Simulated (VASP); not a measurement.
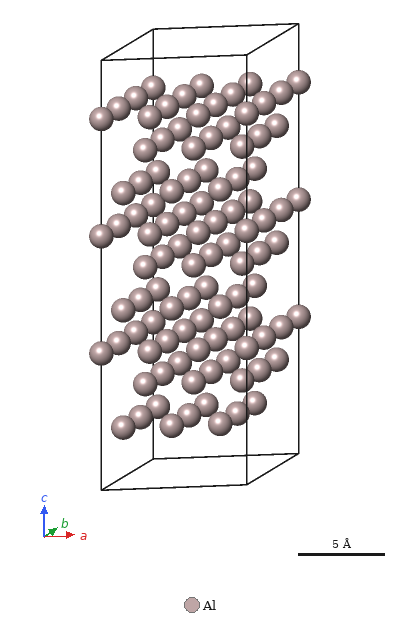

The structure (spheres-only view of the 3 × 3 repeat of the cell, with the vacuum cut short, seen slightly off an axis).

**Workfunction calculation of Al (part 1 of 2)**

- system: Al (slab, 9 atoms in the cell)
- method: Kohn-Sham DFT of a periodic cell, PBE, VASP PAW PBE potentials, recommended, no spin polarisation (VASP 6.6.1)

INCAR
```
SYSTEM = Al
PREC     = Accurate       ! precision mode
ENCUT    = 520            ! plane-wave cutoff, eV
EDIFF    = 1E-6           ! SCF threshold, eV
ISMEAR   = 1              ! smearing method
SIGMA    = 0.2            ! smearing width, eV
LREAL    = .False.        ! projectors in reciprocal space
LASPH    = .True.         ! aspherical terms in the spheres
NELM     = 80             ! most SCF steps
ALGO     = Normal         ! electronic algorithm
ISIF     = 2              ! what is computed and relaxed
LWAVE    = .False.        ! write WAVECAR
LCHARG   = .True.         ! write CHGCAR
GGA      = PE             ! functional
LVHAR    = .True.       
LVACPOTAV= .True.       
KPAR     = 8
```

KPOINTS
```
Automatic mesh
0
Gamma
  18 18 1
  0 0 0
```

POSCAR
```
Al                                      
1.0
    2.8567113960      0.0000000000      0.0000000000
    1.4283556980      2.4739846402      0.0000000000
    0.0000000000      0.0000000000     33.6599607002
  Al            
     9
Direct
     0.3333333332999970    0.3333333332999970    0.2225461329281143
     0.6666666667000030    0.6666666667000030    0.2924457532909387
     0.0000000000000000    0.0000000000000000    0.3613416814447578
     0.3333333332999970    0.3333333332999970    0.4307206316663466
     0.6666666667000030    0.6666666667000030    0.5000000000000000
     0.0000000000000000    0.0000000000000000    0.5692793683336534
     0.3333333332999970    0.3333333332999970    0.6386583185552424
     0.6666666667000030    0.6666666667000030    0.7075542467090612
     0.0000000000000000    1.0000000000000000    0.7774538670718857
```

Machine: 8 threads of AMD EPYC (Zen 5), 176 GiB of memory available, shared host.

Launched with:
```bash
cat potpaw_PBE.64/Al/POTCAR > POTCAR
mpirun -np 8 vasp_std > vasp.out
```

OSZICAR
```
N       E                     dE             d eps       ncg     rms          rms(c)
DAV:   1     0.733927644653E+02    0.73393E+02   -0.91279E+03  1332   0.111E+03
DAV:   2    -0.276116700262E+02   -0.10100E+03   -0.97613E+02  1752   0.163E+02
DAV:   3    -0.334908055567E+02   -0.58791E+01   -0.55696E+01  2044   0.349E+01
DAV:   4    -0.337974095645E+02   -0.30660E+00   -0.27775E+00  2222   0.736E+00
DAV:   5    -0.338270510773E+02   -0.29642E-01   -0.26387E-01  2048   0.127E+00    0.416E+00
DAV:   6    -0.366150103136E+02   -0.27880E+01   -0.39586E+01  1888   0.226E+01    0.492E+00
DAV:   7    -0.329643347441E+02    0.36507E+01   -0.32922E+01  2052   0.217E+01    0.237E+00
DAV:   8    -0.330968467278E+02   -0.13251E+00   -0.38764E+00  1658   0.703E+00    0.102E+00
DAV:   9    -0.330063671494E+02    0.90480E-01   -0.55688E-01  1706   0.321E+00    0.435E-01
DAV:  10    -0.330061969890E+02    0.17016E-03   -0.51268E-02  1902   0.109E+00    0.344E-01
DAV:  11    -0.330056226338E+02    0.57436E-03   -0.55997E-03  1888   0.364E-01    0.162E-01
DAV:  12    -0.330038490838E+02    0.17735E-02   -0.38408E-03  1724   0.210E-01    0.948E-02
DAV:  13    -0.330032572414E+02    0.59184E-03   -0.13843E-03  1784   0.161E-01    0.608E-02
DAV:  14    -0.330032391777E+02    0.18064E-04   -0.67711E-04  1524   0.102E-01    0.303E-02
DAV:  15    -0.330033111049E+02   -0.71927E-04   -0.13807E-04  1650   0.535E-02    0.208E-02
DAV:  16    -0.330034059976E+02   -0.94893E-04   -0.19790E-05  1588   0.268E-02    0.103E-02
DAV:  17    -0.330034250683E+02   -0.19071E-04   -0.76002E-05  1642   0.336E-02    0.701E-03
DAV:  18    -0.330034735355E+02   -0.48467E-04   -0.30120E-06  1614   0.126E-02    0.468E-03
DAV:  19    -0.330035614199E+02   -0.87884E-04   -0.11823E-05  1368   0.121E-02    0.506E-03
DAV:  20    -0.330035945153E+02   -0.33095E-04    0.81832E-07  1010   0.440E-03    0.360E-03
DAV:  21    -0.330036414995E+02   -0.46984E-04   -0.61363E-06  1032   0.599E-03    0.276E-03
DAV:  22    -0.330036433788E+02   -0.18794E-05    0.15471E-06  1000   0.204E-03    0.176E-03
DAV:  23    -0.330036457100E+02   -0.23312E-05    0.14345E-06   968   0.144E-03    0.567E-04
DAV:  24    -0.330036459669E+02   -0.25696E-06    0.11223E-06   898   0.800E-04
   1 F= -.33003646E+02 E0= -.33004537E+02  d E =0.267202E-02
```

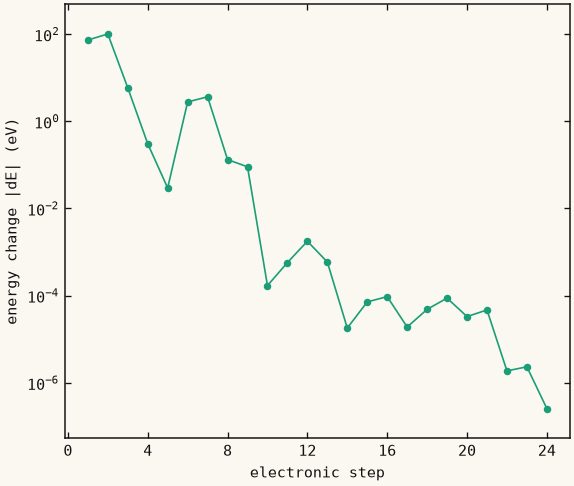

Convergence of the self-consistent field: energy change |dE| against the electronic step. It takes 24 electronic steps. The density is held fixed in the first few steps, and dE rises again when its update begins.

Parts of OUTCAR
```
SYSTEM = Al
   PREC = Accurate
   ENCUT = 520
   EDIFF = 1E-6
   ISMEAR = 1
   LREAL = .False.
   LASPH = .True.
   NELM = 80
   ISIF = 2
   GGA = PE

 ion  position               nearest neighbor table
   1  0.333  0.333  0.223-   2 2.87   2 2.87   2 2.87
   2  0.667  0.667  0.292-   3 2.85   3 2.85   3 2.85   1 2.87   1 2.87   1 2.87
   3  0.000  0.000  0.361-   2 2.85   2 2.85   2 2.85   4 2.86   4 2.86   4 2.86
   4  0.333  0.333  0.431-   5 2.86   5 2.86   5 2.86   3 2.86   3 2.86   3 2.86
   5  0.667  0.667  0.500-   4 2.86   4 2.86   6 2.86   6 2.86   6 2.86   4 2.86
   6  0.000  0.000  0.569-   5 2.86   5 2.86   5 2.86   7 2.86   7 2.86   7 2.86
   7  0.333  0.333  0.639-   8 2.85   8 2.85   8 2.85   6 2.86   6 2.86   6 2.86
   8  0.667  0.667  0.708-   7 2.85   7 2.85   7 2.85   9 2.87   9 2.87   9 2.87
   9  0.000  0.000  0.777-   8 2.87   8 2.87   8 2.87

  LATTYP: Found a hexagonal cell.
 ALAT       =     2.8567113960
 C/A-ratio  =    11.7827655771

  Lattice vectors:

 A1 = (  -1.4283556980,  -2.4739846402,   0.0000000000)
 A2 = (   2.8567113960,   0.0000000000,   0.0000000000)
 A3 = (   0.0000000000,   0.0000000000,  33.6599607002)

Analysis of symmetry for initial positions (statically):
=====================================================================
 Subroutine PRICEL returns:
 Original cell was already a primitive cell.

 Routine SETGRP: Setting up the symmetry group for a
 hexagonal supercell.

 Subroutine GETGRP returns: Found 12 space group operations
 (whereof  6 operations were pure point group operations)
 out of a pool of 24 trial point group operations.

The static configuration has the point symmetry C_3v.
 The point group associated with its full space group is D_3d.

Analysis of symmetry for dynamics (positions and initial velocities):
=====================================================================
 Subroutine PRICEL returns:
 Original cell was already a primitive cell.

 Routine SETGRP: Setting up the symmetry group for a
 hexagonal supercell.

 Subroutine GETGRP returns: Found 12 space group operations
 (whereof  6 operations were pure point group operations)
 out of a pool of 24 trial point group operations.

The dynamic configuration has the point symmetry C_3v.
 The point group associated with its full space group is D_3d.

 Subroutine INISYM returns: Found 12 space group operations
 (whereof  6 operations are pure point group operations),
 and found     1 'primitive' translations

----------------------------------------------------------------------------------------

                                     Primitive cell

  volume of cell :     237.8904

  direct lattice vectors                    reciprocal lattice vectors
     2.856711396  0.000000000  0.000000000     0.350052862 -0.202103114  0.000000000
     1.428355698  2.473984640  0.000000000     0.000000000  0.404206228  0.000000000
     0.000000000  0.000000000 33.659960700     0.000000000  0.000000000  0.029708888

  length of vectors
     2.856711396  2.856711396 33.659960700     0.404206228  0.404206228  0.029708888

  position of ions in fractional coordinates (direct lattice)
     0.333333333  0.333333333  0.222546133
     0.666666667  0.666666667  0.292445753
     0.000000000  0.000000000  0.361341681
     0.333333333  0.333333333  0.430720632
     0.666666667  0.666666667  0.500000000
     0.000000000  0.000000000  0.569279368
     0.333333333  0.333333333  0.638658319
     0.666666667  0.666666667  0.707554247
     0.000000000  0.000000000  0.777453867

  ion indices of the primitive-cell ions
   primitive index   ion index
                 1           1
                 2           2
                 3           3
                 4           4
                 5           5
                 6           6
                 7           7
                 8           8
                 9           9

----------------------------------------------------------------------------------------

 KPOINTS: Automatic mesh

Automatic generation of k-mesh.
 Grid dimensions read from file:
 generate k-points for:   18   18    1

 Generating k-lattice:

  Cartesian coordinates                     Fractional coordinates (reciprocal lattice)
     0.019447381 -0.011227951  0.000000000     0.055555556 -0.000000000  0.000000000
     0.000000000  0.022455902  0.000000000     0.000000000  0.055555556  0.000000000
     0.000000000  0.000000000  0.029708888     0.000000000  0.000000000  1.000000000

  Length of vectors
     0.022455902  0.022455902  0.029708888

  Shift w.r.t. Gamma in fractional coordinates (k-lattice)
     0.000000000  0.000000000  0.000000000

 Subroutine IBZKPT returns following result:
 ===========================================

 Found     37 irreducible k-points:

 Following reciprocal coordinates:
            Coordinates               Weight
  0.000000  0.000000  0.000000      1.000000
  0.055556  0.000000  0.000000      6.000000
  0.111111  0.000000  0.000000      6.000000
  0.166667  0.000000  0.000000      6.000000
  0.222222 -0.000000  0.000000      6.000000
  0.277778  0.000000  0.000000      6.000000
  0.333333  0.000000  0.000000      6.000000
  0.388889  0.000000  0.000000      6.000000
  0.444444 -0.000000  0.000000      6.000000
  0.500000 -0.000000  0.000000      3.000000
  0.111111  0.055556  0.000000      6.000000
  0.166667  0.055556  0.000000     12.000000
  0.222222  0.055556  0.000000     12.000000
  0.277778  0.055556  0.000000     12.000000
  0.333333  0.055556  0.000000     12.000000
  0.388889  0.055556  0.000000     12.000000
  0.444444  0.055556  0.000000     12.000000
  0.500000  0.055556  0.000000     12.000000
  0.222222  0.111111  0.000000      6.000000
  0.277778  0.111111  0.000000     12.000000
  0.333333  0.111111  0.000000     12.000000
  0.388889  0.111111  0.000000     12.000000
  0.444444  0.111111  0.000000     12.000000
  0.500000  0.111111  0.000000     12.000000
 [... further k-points ...]
```

Time and hardware: the VASP run behind this needed 37 s of wall time on 8 MPI ranks of AMD EPYC 9R45 (Zen 5). The machine was shared with other jobs, which can slow a run.

Refining the calculation:

There is a warning in the output of the VASP run above:

```
Your highest band is occupied at some k-points! Unless you are
performing a calculation for an insulator or semiconductor, without
unoccupied bands, you have included TOO FEW BANDS!! Please increase
the parameter NBANDS in file INCAR to ensure that the highest band
is unoccupied at all k-points. It is always recommended to include
a few unoccupied bands to accelerate the convergence of
molecular-dynamics runs (even for insulators or semiconductors),
since the presence of unoccupied bands improves wavefunction
prediction and helps to suppress 'band-crossings'.
```

With 18 bands the highest one wasn't always empty. A run without an empty band can't tell whether further states should be occupied, and if they should, its results are off.

So the calculation was run again with this line in the INCAR, and nothing else changed:

```
NBANDS = 26
```

The warning no longer appears.

|  | first run | second run |
| --- | --- | --- |
| energy per atom, σ → 0 (eV) | -3.6672 | -3.6672 |

Here the values hardly move, which could only be known by checking.

Both runs used VASP 6.6.1, the later one in a build with local bug fixes. The second took 5.7 min on one core of an Intel Xeon 6975P-C, on a shared host.
